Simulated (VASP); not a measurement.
**Zn₄Te₃O: geometry relaxation (part 2 of 4)**

Zn₄Te₃O (P1, 8 atoms in the cell); Kohn-Sham DFT of a periodic cell, PBE, VASP PAW PBE potentials, recommended, no spin polarisation (VASP 6.6.1); cutoff 520 eV, 4×4×4 k-mesh, Gaussian smearing of 0.15 eV. The structure was built on a prototype by a generator; it need not be a known phase.

Geometry of the input (Å; fractional positions):
```
5.8496  -0.0334  0.0051
-0.0334  5.8434  0.0129
0.0051  0.0129  5.6365
Zn 0.2092  0.7964  0.7788
Zn 0.7932  0.7802  0.2129
Zn 0.7935  0.2006  0.8006
Zn 0.2077  0.1964  0.2127
Te 0.5043  1.0000  0.5020
Te 0.9904  0.4983  0.5013
Te 0.4981  0.4980  0.0054
O  0.0010  0.0022  0.0015
```

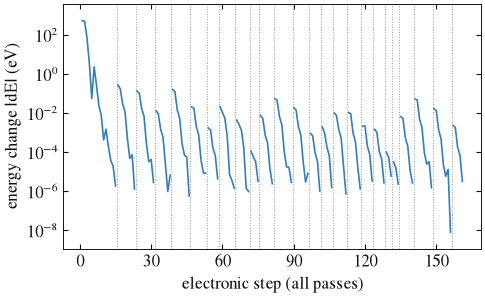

**Figure 1.** Convergence of the self-consistent field: energy change |dE| against the electronic step. Each stretch between dotted lines is the SCF of one geometry step of a relaxation. The 25 ionic steps take 3 to 15 electronic steps each. The density is held fixed in the first few steps, and dE rises again when its update begins.

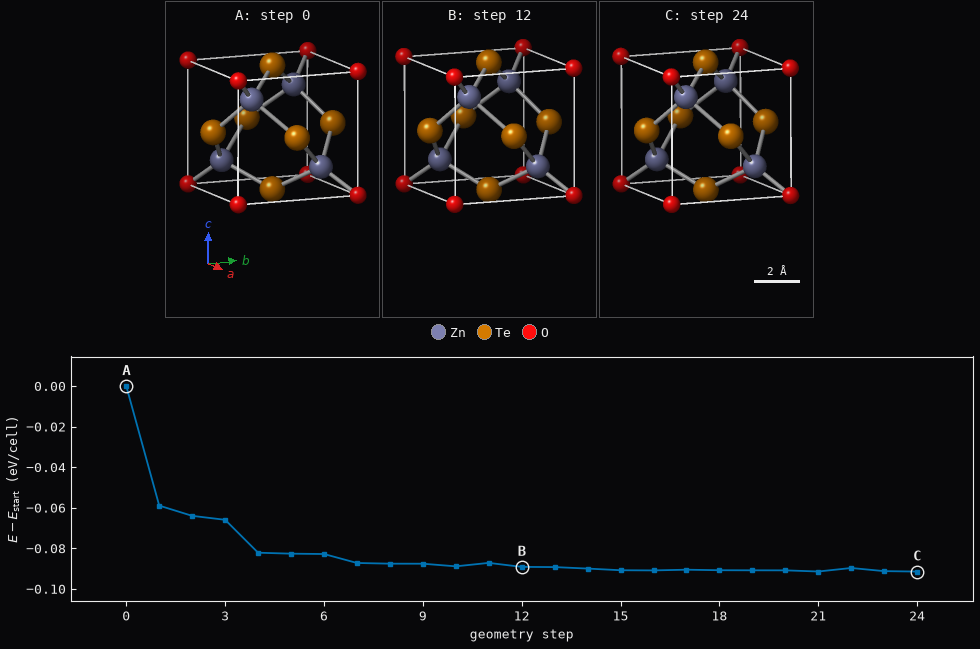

**Figure 2.** Frames of the relaxation (ball-and-stick view of the cell of the calculation, seen slightly off an axis) above the curves, on which the letters mark them (steps are counted from 0).

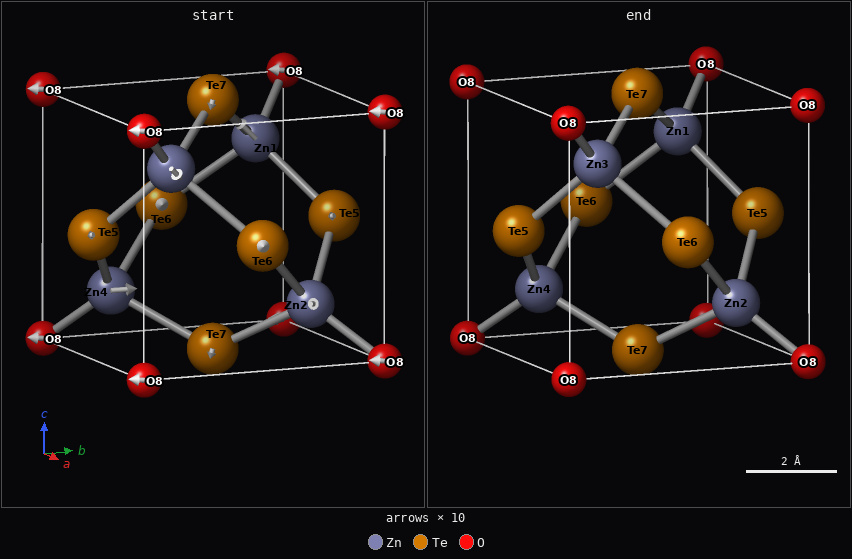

**Figure 3.** Before (left) and after (right) the relaxation, at one scale (ball-and-stick view of the cell of the calculation, seen slightly off an axis). The white arrows give the displacements (without the part carried along by the change of the cell), magnified 10 times. The atom that moves furthest relative to the cell is Zn1 (0.077 Å). By element the largest moves are Zn 0.077 Å, Te 0.043 Å, O 0.038 Å. The volume changes by +1.2 %, with a 5.850 → 5.793 Å (−1.0 %), b 5.844 → 5.797 Å (−0.8 %), c 5.636 → 5.806 Å (+3.0 %), α 89.7° → 90.1°, γ 90.7° → 90.1°. Among the contacts that change: Zn1–Te7 2.753 → 2.672 Å, Zn2–Te6 2.591 → 2.668 Å, Zn3–O8 2.031 → 2.106 Å, Zn4–O8 2.038 → 2.112 Å. Among the angles that change: Zn1–Te5–Zn4 97.5° → 101.6°, Te5–Zn1–Te6 105.0° → 101.3°, Zn3–Te6–Zn4 98.9° → 102.3°. The space group stays P1 (No. 1). The energy falls by 91.4 meV per cell of the calculation in 24 geometry steps. The largest force component goes from 0.43 to 0.027 eV/Å. (Atoms are counted from 1 in the order of the input.)

### Parts of OUTCAR
```
SYSTEM = Zn4Te3O
   EDIFF = 1E-5
   EDIFFG = -0.03
   ENCUT = 520
   GGA = PE
   IBRION = 2
   ISIF = 3
   ISMEAR = 0
   ISYM = 0
   LASPH = .TRUE.
   LREAL = Auto
   NELM = 80
   NSW = 110
   PREC = Normal

 ion  position               nearest neighbor table
   1  0.209  0.796  0.779-   8 2.13   5 2.60   6 2.66   7 2.75
   2  0.793  0.780  0.213-   8 2.13   6 2.59   7 2.65   5 2.69
   3  0.793  0.201  0.801-   8 2.03   5 2.66   6 2.67   7 2.72
   4  0.208  0.196  0.213-   8 2.04   5 2.65   7 2.70   6 2.73
   5  0.504  1.000  0.502-   1 2.60   4 2.65   3 2.66   2 2.69
   6  0.990  0.498  0.501-   2 2.59   1 2.66   3 2.67   4 2.73
   7  0.498  0.498  0.005-   2 2.65   4 2.70   3 2.72   1 2.75
   8  0.001  0.002  0.001-   3 2.03   4 2.04   2 2.13   1 2.13

IMPORTANT INFORMATION: All symmetrisations will be switched off!
NOSYMM: (Re-)initialisation of all symmetry stuff for point group C_1.

----------------------------------------------------------------------------------------

                                     Primitive cell

  volume of cell :     192.6577

  direct lattice vectors                    reciprocal lattice vectors
     5.849637640 -0.033372430  0.005121730     0.170956470  0.000976698 -0.000157574
    -0.033372430  5.843422350  0.012868440     0.000976698  0.171139030 -0.000391610
     0.005121730  0.012868440  5.636464060    -0.000157574 -0.000391610  0.177417231

  length of vectors
     5.849735077  5.843531815  5.636481077     0.170959333  0.171142265  0.177417733

  position of ions in fractional coordinates (direct lattice)
     0.209246110  0.796408120  0.778777080
     0.793174230  0.780188450  0.212944180
     0.793452330  0.200636120  0.800615580
     0.207719710  0.196406290  0.212702660
     0.504296660  0.999975330  0.502001530
     0.990440380  0.498315100  0.501267780
     0.498085450  0.498007870  0.005356980
     0.001033870  0.002234660  0.001478900

  ion indices of the primitive-cell ions
   primitive index   ion index
                 1           1
                 2           2
                 3           3
                 4           4
                 5           5
                 6           6
                 7           7
                 8           8

----------------------------------------------------------------------------------------

 KPOINTS: k-points

Automatic generation of k-mesh.
 Grid dimensions read from file:
 generate k-points for:    4    4    4

 Generating k-lattice:

  Cartesian coordinates                     Fractional coordinates (reciprocal lattice)
     0.042739118  0.000244175 -0.000039394     0.250000000  0.000000000  0.000000000
     0.000244175  0.042784758 -0.000097902     0.000000000  0.250000000 -0.000000000
    -0.000039394 -0.000097902  0.044354308     0.000000000  0.000000000  0.250000000

  Length of vectors
     0.042739833  0.042785566  0.044354433

  Shift w.r.t. Gamma in fractional coordinates (k-lattice)
     0.000000000  0.000000000  0.000000000

 Subroutine IBZKPT returns following result:
 ===========================================

 Found     36 irreducible k-points:

 Following reciprocal coordinates:
            Coordinates               Weight
  0.000000  0.000000  0.000000      1.000000
  0.250000 -0.000000  0.000000      2.000000
  0.500000 -0.000000  0.000000      1.000000
 -0.000000  0.250000  0.000000      2.000000
  0.250000  0.250000  0.000000      2.000000
  0.500000  0.250000  0.000000      2.000000
 -0.250000  0.250000 -0.000000      2.000000
 -0.000000  0.500000  0.000000      1.000000
  0.250000  0.500000  0.000000      2.000000
  0.500000  0.500000  0.000000      1.000000
  0.000000  0.000000  0.250000      2.000000
  0.250000 -0.000000  0.250000      2.000000
  0.500000 -0.000000  0.250000      2.000000
 -0.250000  0.000000  0.250000      2.000000
  0.000000  0.250000  0.250000      2.000000
  0.250000  0.250000  0.250000      2.000000
  0.500000  0.250000  0.250000      2.000000
 -0.250000  0.250000  0.250000      2.000000
  0.000000  0.500000  0.250000      2.000000
  0.250000  0.500000  0.250000      2.000000
  0.500000  0.500000  0.250000      2.000000
 -0.250000  0.500000  0.250000      2.000000
  0.000000 -0.250000  0.250000      2.000000
  0.250000 -0.250000  0.250000      2.000000
 [... further k-points ...]
   k-points           NKPTS =     36   k-points in BZ     NKDIM =     36   number of bands    NBANDS=     43
   number of dos      NEDOS =    301   number of ions     NIONS =      8
   total plane-waves  NPLWV =  41472
   dimension x,y,z NGX =    36 NGY =   36 NGZ =   32
   dimension x,y,z NGXF=    72 NGYF=   72 NGZF=   64
   ions per type =               4   3   1
   NGX,Y,Z   is equivalent  to a cutoff of  10.23, 10.24,  9.44 a.u.
   NGXF,Y,Z  is equivalent  to a cutoff of  20.46, 20.48, 18.88 a.u.
 SYSTEM =  Zn4Te3O
   PREC   = normal    normal or accurate (medium, high low for compatibility)
   ISTART =      0    job   : 0-new  1-cont  2-samecut
   ICHARG =      2    charge: 1-file 2-atom 10-const
   ISPIN  =      1    spin polarized calculation?
   LNONCOLLINEAR =      F non collinear calculations
   LSORBIT =      F    spin-orbit coupling
   LASPH  =      T    aspherical Exc in radial PAW
   ENCUT  =  520.0 eV  38.22 Ry    6.18 a.u.  10.88 10.87 10.48*2*pi/ulx,y,z
   NELM   =     80;   NELMIN=  2; NELMDL= -5     # of ELM steps
   EDIFF  = 0.1E-04   stopping-criterion for ELM
   LREAL  =      T    real-space projection
   EDIFFG = -.3E-01   stopping-criterion for IOM
   NSW    =    110    number of steps for IOM
   IBRION =      2    ionic relax: 0-MD 1-quasi-New 2-CG
   NFREE  =      1    steps in history (QN), initial steepest desc. (CG)
   ISIF   =      3    stress and relaxation
   ISYM   =      0    0-nonsym 1-usesym 2-fastsym
   POTIM  = 0.5000    time-step for ionic-motion
   TEBEG  =    0.0;   TEEND  =   0.0 temperature during run
   PSTRESS=    0.0 pullay stress
   NELECT =      72.0000    total number of electrons
   NUPDOWN=      -1.0000    fix difference up-down
   EMIN   =  10.00;   EMAX   =-10.00  energy-range for DOS
   EFERMI =   0.00;   METHOD = LEGACY
   ISMEAR =     0;   SIGMA  =   0.15  broadening in eV -4-tet -1-fermi 0-gaus
   EFERMI_NEDOS =   21; number of points for ismear=-14 and -15
   IALGO  =     68    algorithm
   IMIX   =      4    mixing-type and parameters
     AMIX     =   0.40;   BMIX     =  1.00
     AMIX_MAG =   1.60;   BMIX_MAG =  1.00
  volume/ion in A,a.u.               =      24.08       162.51
  Fermi-wavevector in a.u.,A,eV,Ry     =   1.179207  2.228379 18.919314  1.390530
  Thomas-Fermi vector in A             =   2.315523
   LORBIT       =      0    0 simple, 1 ext, 2 COOP (PROOUT), +10 PAW based schemes
   GGA     = PE    functional components
   LHFCALC =     F    Hartree Fock is set to
   AEXX    =    0.0000 exact exchange contribution
   IVDW    =     0    specifies the selected vdW correction
   LEPSILON=     F    determine dielectric tensor
   LRPA    =     F    only Hartree local field effects (RPA)
 conjugate gradient relaxation of ions
 non-spin polarized calculation
 RMM-DIIS sequential band-by-band and
 Gauss-broadening in eV      SIGMA  =   0.15
  energy-cutoff  :      520.00
  volume of cell :      192.66
 maximum number of plane-waves:      5208
   NGX = 21   NGY = 21   NGZ = 21

--------------------------------------- Ionic step        1  -------------------------------------------

 number of electron      71.9999975 magnetization

 Free energy of the ion-electron system (eV)
  ---------------------------------------------------
  ext. energy  EPLUGINS =         0.00000000
  ---------------------------------------------------
  free energy    TOTEN  =       -22.89307634 eV

  energy without entropy =      -22.88131414  energy(sigma->0) =      -22.88719524

------------------------ aborting loop because EDIFF is reached ----------------------------------------

  FORCE on cell =-STRESS in cart. coord.  units (eV):
  Direction    XX          YY          ZZ          XY          YZ          ZX
  --------------------------------------------------------------------------------------
  -------------------------------------------------------------------------------------
  Total        0.4721109      0.3881609      1.7751194      0.6954653     -0.7008114      0.5097226
  in kB        3.9261627      3.2280189     14.7622261      5.7836204     -5.8280795      4.2389492
  external PRESSURE =       7.3054692 kB  Pullay stress =       0.0000000 kB

 VOLUME and BASIS-vectors are now :
 -----------------------------------------------------------------------------
  energy-cutoff  :      520.00
  volume of cell :      192.66
      direct lattice vectors                 reciprocal lattice vectors
     5.849637640 -0.033372430  0.005121730     0.170956470  0.000976698 -0.000157574
    -0.033372430  5.843422350  0.012868440     0.000976698  0.171139030 -0.000391610
     0.005121730  0.012868440  5.636464060    -0.000157574 -0.000391610  0.177417231

 POSITION                                       TOTAL-FORCE (eV/Angst)
 -----------------------------------------------------------------------------------
      1.20142      4.65679      4.40087         0.037337     -0.373982      0.228228
      4.61484      4.53524      1.21435        -0.223550      0.132387     -0.136691
      4.63881      1.15622      4.51929        -0.282552      0.343164      0.002710
      1.20962      1.14349      1.20248         0.107306      0.434685      0.124954
      2.91915      5.83291      2.84496         0.063432      0.020838     -0.125893
      5.77965      2.88526      2.83686         0.411046     -0.199454      0.143054
      2.89703      2.89352      0.03915        -0.120685     -0.021210     -0.257417
      0.00598      0.01304      0.00837         0.007665     -0.336428      0.021055
 -----------------------------------------------------------------------------------
    total drift:                                0.018880      0.020476     -0.012396

  FREE ENERGIE OF THE ION-ELECTRON SYSTEM (eV)
  ---------------------------------------------------
  free  energy   TOTEN  =       -22.8930763438 eV

  energy  without entropy=      -22.8813141411  energy(sigma->0) =      -22.88719524

--------------------------------------- Ionic step        2  -------------------------------------------

 number of electron      71.9999916 magnetization

------------------------ aborting loop because EDIFF is reached ----------------------------------------

  FORCE on cell =-STRESS in cart. coord.  units (eV):
  Direction    XX          YY          ZZ          XY          YZ          ZX
  --------------------------------------------------------------------------------------
  -------------------------------------------------------------------------------------
  Total       -0.5434258     -0.5110002      0.4708813      0.2110980     -0.0418055     -0.0371191
  in kB       -4.4484589     -4.1830246      3.8546134      1.7280390     -0.3422178     -0.3038550
  external PRESSURE =      -1.5922900 kB  Pullay stress =       0.0000000 kB

 VOLUME and BASIS-vectors are now :
 -----------------------------------------------------------------------------
  energy-cutoff  :      520.00
  volume of cell :      195.72
      direct lattice vectors                 reciprocal lattice vectors
     5.866167255 -0.008939473  0.023298188     0.170472125  0.000258308 -0.000673272
    -0.008921234  5.856905933 -0.011791420     0.000258897  0.170739664  0.000325675
     0.022515628 -0.010900363  5.696761280    -0.000696648  0.000352348  0.175541764

 POSITION                                       TOTAL-FORCE (eV/Angst)
 -----------------------------------------------------------------------------------
      1.23967      4.63600      4.44320         0.081504     -0.225725      0.132755
      4.63992      4.56646      1.21565        -0.096444      0.017022     -0.060562
      4.65716      1.17582      4.57706        -0.118472      0.170701     -0.023517
      1.22685      1.16717      1.22026         0.069343      0.240404      0.032113
      2.97265     -0.00908      2.86540        -0.028993      0.027847     -0.016622
      5.83680      2.89468      2.87988         0.177010     -0.087082      0.040057
      2.91165      2.91128      0.02368        -0.075575      0.019770     -0.117724
     -0.00254      5.85370     -0.00227        -0.008373     -0.162937      0.013501
 -----------------------------------------------------------------------------------
    total drift:                                0.008556     -0.009445     -0.017129

  FREE ENERGIE OF THE ION-ELECTRON SYSTEM (eV)
  ---------------------------------------------------
  free  energy   TOTEN  =       -22.9519639595 eV

  energy  without entropy=      -22.9415597477  energy(sigma->0) =      -22.94676185

--------------------------------------- Ionic step        3  -------------------------------------------

 number of electron      71.9999898 magnetization

------------------------ aborting loop because EDIFF is reached ----------------------------------------

  FORCE on cell =-STRESS in cart. coord.  units (eV):
  Direction    XX          YY          ZZ          XY          YZ          ZX
  --------------------------------------------------------------------------------------
  -------------------------------------------------------------------------------------
  Total       -1.2639199     -1.2078555     -0.4842313     -0.1883934      0.4350486     -0.4223684
  in kB      -10.2220864     -9.7686597     -3.9162719     -1.5236513      3.5185021     -3.4159492
  external PRESSURE =      -7.9690060 kB  Pullay stress =       0.0000000 kB
```

(Continued in part 3 of 4.)

The PBE cell relaxation behind this (8 atoms in its input) took 18 min of wall time on 2 MPI ranks of Intel Xeon Platinum 8488C (Sapphire Rapids). Launch command: `mpirun -np 2 vasp_std > vasp.out`. The host was shared, so the time is rough.

Checking the settings:

There is a warning in the output of the VASP run above:

```
You have a (more or less) 'small supercell' and for smaller cells
it is recommended to use the reciprocal-space projection scheme!
The real-space optimization is not efficient for small cells and it
is also less accurate ...
Therefore, set LREAL=.FALSE. in the INCAR file.
```

LREAL = Auto evaluates the projectors on a real-space grid. That approximation is meant to save time in large cells, and LREAL = .FALSE. avoids its error.

The run was repeated with this line in the INCAR, all else as before:

```
LREAL = .FALSE.
```

The warning no longer appears.

|  | first run | second run |
| --- | --- | --- |
| relaxed length of the first cell vector (Å) | 5.793 | 5.789 |
| relaxed length of the second cell vector (Å) | 5.797 | 5.791 |
| relaxed length of the third cell vector (Å) | 5.806 | 5.801 |

Here the values hardly move, which could only be known by checking.

Both runs used VASP 6.6.1, the later one in a build with local bug fixes. The second took 11 min on one core of an Intel Xeon 6975P-C, on a shared host.
